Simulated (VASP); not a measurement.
## BaTiO3: Born-charge calculation (part 2 of 2)

BaTiO3 (5 atoms in the cell); Kohn-Sham DFT of a periodic cell, LDA, VASP PAW LDA potentials, recommended, no spin polarisation (VASP 6.6.1); cutoff 350 eV, 8×8×8 k-mesh, Gaussian smearing of 0.02 eV. The structure derives from a Materials Project entry.

Geometry of the input (Å; fractional positions):
```
3.9411  0.0000  0.0000
0.0000  3.9411  0.0000
0.0000  -0.0000  3.9904
Ba 0.5000  0.5000  0.5788
Ti 0.0000  0.0000  0.0916
O  0.0000  0.5000  0.0657
O  0.5000  0.0000  0.0657
O  0.0000  0.0000  0.5582
```

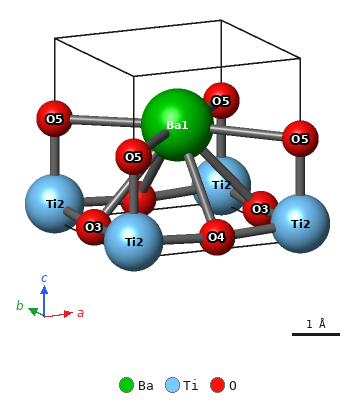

The structure as given in the input (ball-and-stick view of the cell of the calculation, seen at an oblique angle; atoms are numbered from 1 in the order of the input).

### Parts of OUTCAR, continued
```
 -----------------------------------------------------------------------------
  energy-cutoff  :      350.00
  volume of cell :       61.98
      direct lattice vectors                 reciprocal lattice vectors
     3.941090000  0.000000000  0.000000000     0.253736910  0.000000000  0.000000000
     0.000000000  3.941090000  0.000000000     0.000000000  0.253736910  0.000000000
     0.000000000  0.000000000  3.990370000     0.000000000  0.000000000  0.250603328

 POSITION                                       TOTAL-FORCE (eV/Angst)
 -----------------------------------------------------------------------------------
      1.97054      1.97054      2.30959         0.000000      0.000000      0.000682
      0.00000      0.00000      0.36544        -0.000000     -0.000000      0.005368
      0.00000      1.97054      0.26217         0.000000      0.000000      0.000507
      1.97054      0.00000      0.26217         0.000000     -0.000000      0.000507
      0.00000      0.00000      2.22754         0.000000     -0.000000     -0.007064
 -----------------------------------------------------------------------------------
    total drift:                                0.000000      0.000000     -0.000091

  FREE ENERGIE OF THE ION-ELECTRON SYSTEM (eV)
  ---------------------------------------------------
  free  energy   TOTEN  =       -44.3046153317 eV

  energy  without entropy=      -44.3046153317  energy(sigma->0) =      -44.30461533

 HEAD OF MICROSCOPIC STATIC DIELECTRIC TENSOR (INDEPENDENT PARTICLE, excluding Hartree and local field effects)
 ------------------------------------------------------
           6.804445     0.000000     0.000000
           0.000000     6.804445     0.000000
           0.000000     0.000000     6.507179
 ------------------------------------------------------

 Free energy of the ion-electron system (eV)
  ---------------------------------------------------
  ---------------------------------------------------
  free energy    TOTEN  =        -0.98861497 eV

  energy without entropy =       -0.98861497

------------------------ aborting loop because EDIFF is reached ----------------------------------------

--------------------------------------- Ionic step        2  -------------------------------------------

------------------------ aborting loop because EDIFF is reached ----------------------------------------

--------------------------------------- Ionic step        3  -------------------------------------------

------------------------ aborting loop because EDIFF is reached ----------------------------------------

 PIEZOELECTRIC TENSOR FIELD DIRECTION 3  (e Angst)
 -----------------------------------------------------------------------------
     0.58113  0.00000  0.00000           ( -0.06876  0.00000  0.00000)
     0.00000  0.58113  0.00000           (  0.00000 -0.06876 -0.00000)
     0.00000 -0.00000  0.23681           (  0.00000 -0.00000  0.74466)

 PIEZOELECTRIC TENSOR FIELD DIRECTION 3  (C/m^2)
 -----------------------------------------------------------------------------
     0.15022  0.00000  0.00000
     0.00000  0.15022  0.00000
     0.00000 -0.00000  0.06122

[... ionic steps 4 to 15 ...]

--------------------------------------- Ionic step       16  -------------------------------------------

------------------------ aborting loop because EDIFF is reached ----------------------------------------

[... ionic steps 17 to 17 ...]

--------------------------------------- Ionic step       18  -------------------------------------------

 Free energy of the ion-electron system (eV)
  ---------------------------------------------------
  ---------------------------------------------------
  free energy    TOTEN  =        -0.36861867 eV

  energy without entropy =       -0.36861867

------------------------ aborting loop because EDIFF is reached ----------------------------------------

 INTERNAL STRAIN TENSOR  FOR ION    5  DIRECTION 3   (eV/Angst):
 -----------------------------------------------------------------------------
    -2.51672  0.00000  0.00000
     0.00000 -2.51672  0.00000
     0.00000 -0.00000-18.87017

 MACROSCOPIC STATIC DIELECTRIC TENSOR (including local field effects in DFT)
 ------------------------------------------------------
           6.564147     0.000000     0.000000
          -0.000000     6.564147    -0.000000
           0.000000    -0.000000     6.042606
 ------------------------------------------------------

 PIEZOELECTRIC TENSOR (including local field effects)  for field in x, y, z        (e  Angst)
          XX          YY          ZZ          XY          YZ          ZX
  --------------------------------------------------------------------------------
  x     0.00000     0.00000     0.00000     0.00000     0.00000     0.19113
  y     0.00000     0.00000     0.00000     0.00000     0.19113     0.00000
  z     0.58113     0.58113     0.23681     0.00000     0.00000     0.00000

 PIEZOELECTRIC TENSOR (including local field effects)  for field in x, y, z        (C/m^2)
          XX          YY          ZZ          XY          YZ          ZX
  --------------------------------------------------------------------------------
  x     0.00000     0.00000     0.00000     0.00000     0.00000     0.04941
  y     0.00000     0.00000     0.00000     0.00000     0.04941     0.00000
  z     0.15022     0.15022     0.06122     0.00000     0.00000     0.00000

 BORN EFFECTIVE CHARGES (including local field effects) (in |e|, cummulative output)
 ---------------------------------------------------------------------------------
 ion    1
    1     2.72756     0.00000     0.00000
    2     0.00000     2.72756     0.00000
    3     0.00000     0.00000     2.78855
 ion    2
    1     7.18552     0.00000     0.00000
    2     0.00000     7.18552    -0.00000
    3     0.00000     0.00000     6.25358
 ion    3
    1    -2.15053     0.00000     0.00000
    2     0.00000    -5.69056     0.00000
    3     0.00000     0.00000    -2.01210
 ion    4
    1    -5.69056     0.00000     0.00000
    2     0.00000    -2.15053     0.00000
    3     0.00000     0.00000    -2.01210
 ion    5
    1    -2.07198     0.00000     0.00000
    2     0.00000    -2.07198    -0.00000
    3     0.00000     0.00000    -5.01794

 INTERNAL STRAIN TENSOR FOR ION    5 for displacements in x,y,z  (eV/Angst):
          X           Y           Z          XY          YZ          ZX
  --------------------------------------------------------------------------------
  x     0.00000     0.00000     0.00000     0.00000     0.00000    -1.17539
  y     0.00000     0.00000     0.00000     0.00000    -1.22142     0.00000
  z    -2.51672    -2.51672   -18.87017     0.00000     0.00000     0.00000

 SECOND DERIVATIVES (NOT SYMMETRIZED)
 ------------------------------------
               1X          1Y          1Z          2X          2Y          2Z          3X          3Y          3Z          4X          4Y          4Z          5X          5Y          5Z
  1X    -7.129935    0.000000    0.000000    3.706387    0.000000    0.000000    0.973221    0.000000    0.000000    1.276305    0.000000    0.000000    1.174022    0.000000    0.000000
  1Y     0.000000   -7.129935    0.000000    0.000000    3.706387    0.000000    0.000000    1.276305    0.000000    0.000000    0.973221    0.000000    0.000000    1.174022    0.000000
  1Z     0.000000   -0.000000   -6.942637    0.000000    0.000000    4.001146    0.000000   -0.000000    0.928405   -0.000000    0.000000    0.928405    0.000000    0.000000    1.084680
  2X     3.686183    0.000000    0.000000   -1.640541    0.000000    0.000000    0.449062    0.000000    0.000000   -3.214136    0.000000    0.000000    0.719432    0.000000    0.000000
  2Y     0.000000    3.686183    0.000000    0.000000   -1.640541    0.000000    0.000000   -3.214136    0.000000    0.000000    0.449062    0.000000    0.000000    0.719432    0.000000
  2Z     0.000000   -0.000000    4.012451    0.000000    0.000000   -8.722480    0.000000   -0.000000    1.397866    0.000000    0.000000    1.397866    0.000000   -0.000000    1.914297
  3X     0.961945    0.000000    0.000000    0.440509    0.000000    0.000000   -5.686434    0.000000    0.000000    4.852023    0.000000    0.000000   -0.568043    0.000000    0.000000
  3Y     0.000000    1.263014    0.000000    0.000000   -3.228237    0.000000    0.000000   -7.349520    0.000000    0.000000    4.831250    0.000000    0.000000    4.483494    0.000000
  3Z     0.000000    0.000000    0.910397    0.000000    0.000000    1.399060    0.000000    0.000000   -5.905682    0.000000    0.000000   -0.666306    0.000000    0.000000    4.262530
  4X     1.263014    0.000000    0.000000   -3.228237    0.000000    0.000000    4.831250    0.000000    0.000000   -7.349520    0.000000    0.000000    4.483494    0.000000    0.000000
  4Y     0.000000    0.961945    0.000000    0.000000    0.440509    0.000000    0.000000    4.852023    0.000000    0.000000   -5.686434    0.000000    0.000000   -0.568043    0.000000
  4Z     0.000000    0.000000    0.910397    0.000000    0.000000    1.399060    0.000000    0.000000   -0.666306    0.000000    0.000000   -5.905682    0.000000    0.000000    4.262530
  5X     1.156184    0.000000    0.000000    0.712803    0.000000    0.000000   -0.577328    0.000000    0.000000    4.483364    0.000000    0.000000   -5.775024    0.000000    0.000000
  5Y     0.000000    1.156184    0.000000    0.000000    0.712803    0.000000    0.000000    4.483364    0.000000    0.000000   -0.577328    0.000000    0.000000   -5.775024    0.000000
  5Z     0.000000    0.000000    1.077078    0.000000    0.000000    1.930072    0.000000    0.000000    4.227923    0.000000   -0.000000    4.227923    0.000000    0.000000  -11.462996

 Eigenvectors and eigenvalues of the dynamical matrix
 ----------------------------------------------------

   1 f  =   15.390440 THz    96.700984 2PiTHz  513.369805 cm-1    63.649715 meV
             X         Y         Z           dx          dy          dz
      1.970545  1.970545  2.309586    -0.000000    0.000000   -0.002869
      0.000000  0.000000  0.365438    -0.000000    0.000000   -0.022736
      0.000000  1.970545  0.262167     0.000000    0.000000   -0.392783
      1.970545  0.000000  0.262167    -0.000000   -0.000000   -0.392783
      0.000000  0.000000  2.227544     0.000000   -0.000000    0.831215

   2 f  =   14.446308 THz    90.768832 2PiTHz  481.876975 cm-1    59.745104 meV
             X         Y         Z           dx          dy          dz
      1.970545  1.970545  2.309586    -0.005430   -0.000603    0.000000
      0.000000  0.000000  0.365438     0.127778    0.014183   -0.000000
      0.000000  1.970545  0.262167    -0.479836    0.081038   -0.000000
      1.970545  0.000000  0.262167     0.730099   -0.053260    0.000000
      0.000000  0.000000  2.227544    -0.456274   -0.050645   -0.000000

   3 f  =   14.446308 THz    90.768832 2PiTHz  481.876975 cm-1    59.745104 meV
             X         Y         Z           dx          dy          dz
      1.970545  1.970545  2.309586     0.000603   -0.005430    0.000000
      0.000000  0.000000  0.365438    -0.014183    0.127778   -0.000000
      0.000000  1.970545  0.262167     0.053260    0.730099    0.000000
      1.970545  0.000000  0.262167    -0.081038   -0.479836   -0.000000
      0.000000  0.000000  2.227544     0.050645   -0.456274   -0.000000

   4 f  =    8.946033 THz    56.209585 2PiTHz  298.407553 cm-1    36.997805 meV
             X         Y         Z           dx          dy          dz
      1.970545  1.970545  2.309586    -0.000000   -0.000000   -0.000000
      0.000000  0.000000  0.365438    -0.000000   -0.000000    0.000000
      0.000000  1.970545  0.262167    -0.000000    0.000000    0.707107
      1.970545  0.000000  0.262167     0.000000   -0.000000   -0.707107
      0.000000  0.000000  2.227544     0.000000    0.000000   -0.000000

   5 f  =    8.883715 THz    55.818030 2PiTHz  296.328848 cm-1    36.740078 meV
             X         Y         Z           dx          dy          dz
      1.970545  1.970545  2.309586    -0.004775    0.013114    0.000000
      0.000000  0.000000  0.365438    -0.006630    0.018205    0.000000
      0.000000  1.970545  0.262167    -0.232215   -0.014971    0.000000
      1.970545  0.000000  0.262167     0.005452    0.637669   -0.000000
      0.000000  0.000000  2.227544     0.251130   -0.689612   -0.000000

   6 f  =    8.883715 THz    55.818030 2PiTHz  296.328848 cm-1    36.740078 meV
             X         Y         Z           dx          dy          dz
      1.970545  1.970545  2.309586    -0.013114   -0.004775   -0.000000
      0.000000  0.000000  0.365438    -0.018205   -0.006630    0.000000
      0.000000  1.970545  0.262167    -0.637669    0.005452   -0.000000
      1.970545  0.000000  0.262167     0.014971   -0.232215    0.000000
      0.000000  0.000000  2.227544     0.689612    0.251130    0.000000

   7 f  =    8.118442 THz    51.009676 2PiTHz  270.802077 cm-1    33.575163 meV
             X         Y         Z           dx          dy          dz
      1.970545  1.970545  2.309586     0.000000   -0.000000    0.065362
      0.000000  0.000000  0.365438    -0.000000    0.000000   -0.758837
      0.000000  1.970545  0.262167    -0.000000    0.000000    0.387537
      1.970545  0.000000  0.262167    -0.000000    0.000000    0.387537
      0.000000  0.000000  2.227544     0.000000   -0.000000    0.345723

   8 f  =    5.539891 THz    34.808164 2PiTHz  184.790887 cm-1    22.911140 meV
             X         Y         Z           dx          dy          dz
      1.970545  1.970545  2.309586     0.637485   -0.079873   -0.000000
      0.000000  0.000000  0.365438    -0.551537    0.069105    0.000000
      0.000000  1.970545  0.262167    -0.320695    0.036634    0.000000
      1.970545  0.000000  0.262167    -0.292379    0.040181   -0.000000
      0.000000  0.000000  2.227544    -0.292631    0.036665    0.000000

   9 f  =    5.539891 THz    34.808164 2PiTHz  184.790887 cm-1    22.911140 meV
             X         Y         Z           dx          dy          dz
      1.970545  1.970545  2.309586    -0.079873   -0.637485   -0.000000
      0.000000  0.000000  0.365438     0.069105    0.551537    0.000000
      0.000000  1.970545  0.262167     0.040181    0.292379    0.000000
      1.970545  0.000000  0.262167     0.036634    0.320695    0.000000
      0.000000  0.000000  2.227544     0.036665    0.292631    0.000000

  10 f  =    5.439575 THz    34.177859 2PiTHz  181.444701 cm-1    22.496266 meV
             X         Y         Z           dx          dy          dz
      1.970545  1.970545  2.309586    -0.000000   -0.000000    0.638749
      0.000000  0.000000  0.365438     0.000000    0.000000   -0.466825
      0.000000  1.970545  0.262167     0.000000    0.000000   -0.356088
      1.970545  0.000000  0.262167     0.000000    0.000000   -0.356088
      0.000000  0.000000  2.227544     0.000000    0.000000   -0.347096

  11 f  =    0.018923 THz     0.118894 2PiTHz    0.631188 cm-1     0.078257 meV
             X         Y         Z           dx          dy          dz
      1.970545  1.970545  2.309586    -0.492293    0.587017    0.000000
      0.000000  0.000000  0.365438    -0.295188    0.351987    0.000000
      0.000000  1.970545  0.262167    -0.166544    0.198135    0.000000
      1.970545  0.000000  0.262167    -0.166163    0.198589    0.000000
      0.000000  0.000000  2.227544    -0.167547    0.199785    0.000000

  12 f  =    0.018923 THz     0.118894 2PiTHz    0.631188 cm-1     0.078257 meV
             X         Y         Z           dx          dy          dz
      1.970545  1.970545  2.309586     0.587017    0.492293    0.000000
      0.000000  0.000000  0.365438     0.351987    0.295188    0.000000
      0.000000  1.970545  0.262167     0.198589    0.166163    0.000000
      1.970545  0.000000  0.262167     0.198135    0.166544    0.000000
      0.000000  0.000000  2.227544     0.199785    0.167547    0.000000

  13 f/i=    0.010603 THz     0.066618 2PiTHz    0.353666 cm-1     0.043849 meV
             X         Y         Z           dx          dy          dz
      1.970545  1.970545  2.309586    -0.000000   -0.000000    0.766628
      0.000000  0.000000  0.365438    -0.000000   -0.000000    0.453568
      0.000000  1.970545  0.262167    -0.000000   -0.000000    0.262179
      1.970545  0.000000  0.262167    -0.000000   -0.000000    0.262179
      0.000000  0.000000  2.227544    -0.000000   -0.000000    0.262833

  14 f/i=    3.147377 THz    19.775550 2PiTHz  104.985183 cm-1    13.016498 meV
             X         Y         Z           dx          dy          dz
      1.970545  1.970545  2.309586     0.005376   -0.006244    0.000000
      0.000000  0.000000  0.365438     0.444031   -0.515688    0.000000
      0.000000  1.970545  0.262167    -0.239511    0.419491    0.000000
      1.970545  0.000000  0.262167    -0.361201    0.278163   -0.000000
      0.000000  0.000000  2.227544    -0.201805    0.234372   -0.000000

  15 f/i=    3.147377 THz    19.775550 2PiTHz  104.985183 cm-1    13.016498 meV
             X         Y         Z           dx          dy          dz
      1.970545  1.970545  2.309586    -0.006244   -0.005376   -0.000000
      0.000000  0.000000  0.365438    -0.515688   -0.444031   -0.000000
      0.000000  1.970545  0.262167     0.278163    0.361201   -0.000000
      1.970545  0.000000  0.262167     0.419491    0.239511   -0.000000
      0.000000  0.000000  2.227544     0.234372    0.201805   -0.000000

--------------------------------------------------------------------------------------------------------

 MACROSCOPIC STATIC DIELECTRIC TENSOR IONIC CONTRIBUTION
 ------------------------------------------------------
           0.376162     0.000000    -0.000000
           0.000000     0.376162     0.000000
          -0.000000     0.000000    32.077824
 ------------------------------------------------------

 ELASTIC MODULI CONTR FROM IONIC RELAXATION (kBar)
 Direction    XX          YY          ZZ          XY          YZ          ZX
 --------------------------------------------------------------------------------
 XX         -46.1820     16.4756   -129.5605      0.0000      0.0000      0.0000
 YY          16.4756    -46.1820   -129.5605      0.0000     -0.0000     -0.0000
 ZZ        -129.5605   -129.5605  -1634.2674      0.0000      0.0000     -0.0000
 XY           0.0000      0.0000      0.0000      0.0000      0.0000      0.0000
 YZ           0.0000     -0.0000      0.0000      0.0000     -7.3830      0.0000
 ZX           0.0000     -0.0000     -0.0000      0.0000      0.0000     -4.7046
 --------------------------------------------------------------------------------

 PIEZOELECTRIC TENSOR IONIC CONTR  for field in x, y, z        (C/m^2)
          XX          YY          ZZ          XY          YZ          ZX
  --------------------------------------------------------------------------------
  x     0.00000    -0.00000    -0.00000     0.00000     0.00000    -0.00990
  y    -0.00000     0.00000    -0.00000     0.00000    -0.01788     0.00000
  z     0.40170     0.40170     6.25558     0.00000    -0.00000     0.00000
```

### CONTCAR
```
BaTiO3
   1.00000000000000
     3.9410900000000000    0.0000000000000000    0.0000000000000000
     0.0000000000000000    3.9410900000000000    0.0000000000000000
     0.0000000000000000    0.0000000000000000    3.9903700000000000
  Ba              Ti              O
     1     1     3
Direct
     0.5000000000000000    0.5000000000000000    0.5787899999999979
     0.0000000000000000    0.0000000000000000    0.0915800000000004
     0.0000000000000000    0.5000000000000000    0.0656999999999996
     0.5000000000000000    0.0000000000000000    0.0656999999999996
     0.0000000000000000    0.0000000000000000    0.5582300000000018

  0.00000000E+00  0.00000000E+00  0.00000000E+00
  0.00000000E+00  0.00000000E+00  0.00000000E+00
  0.00000000E+00  0.00000000E+00  0.00000000E+00
  0.00000000E+00  0.00000000E+00  0.00000000E+00
  0.00000000E+00  0.00000000E+00  0.00000000E+00
```

Time and hardware: the VASP run behind this (5 atoms in its input) took 18 min of wall time on one MPI rank of Intel Xeon 6975P-C (Granite Rapids). Launch command: `mpirun -np 1 vasp_std > vasp.out`. The host was shared, so the time is rough.

Checking the settings:

A setting needs another look in the VASP run above. ENCUT = 350 eV lies below the default cutoff (ENMAX) of the O potential. An incomplete basis shows most in the stress, where it acts as a false pressure (Pulay stress), and so also in a relaxed cell. The usual choice for stresses is about 1.3 times the largest ENMAX.

So the calculation was run again with this line in the INCAR, and nothing else changed:

```
ENCUT = 520
```

|  | first run | second run |
| --- | --- | --- |
| electronic dielectric constant, mean of the diagonal | 6.39 | 6.43 |
| lowest mode of the calculated cell (cm⁻¹) | -105 | -93 |
| highest mode of the calculated cell (cm⁻¹) | 513 | 507 |

A negative frequency stands for an imaginary one. With the change the lowest mode rises by 12 cm⁻¹. As far as this setting goes, the second run's values are the better ones. The other settings and the input cell are as before, and weren't tested.

Both runs used VASP 6.6.1, the later one in a build with local bug fixes that don't change this comparison. The second took 32 min on one core of an Intel Xeon 6975P-C, on a shared host.
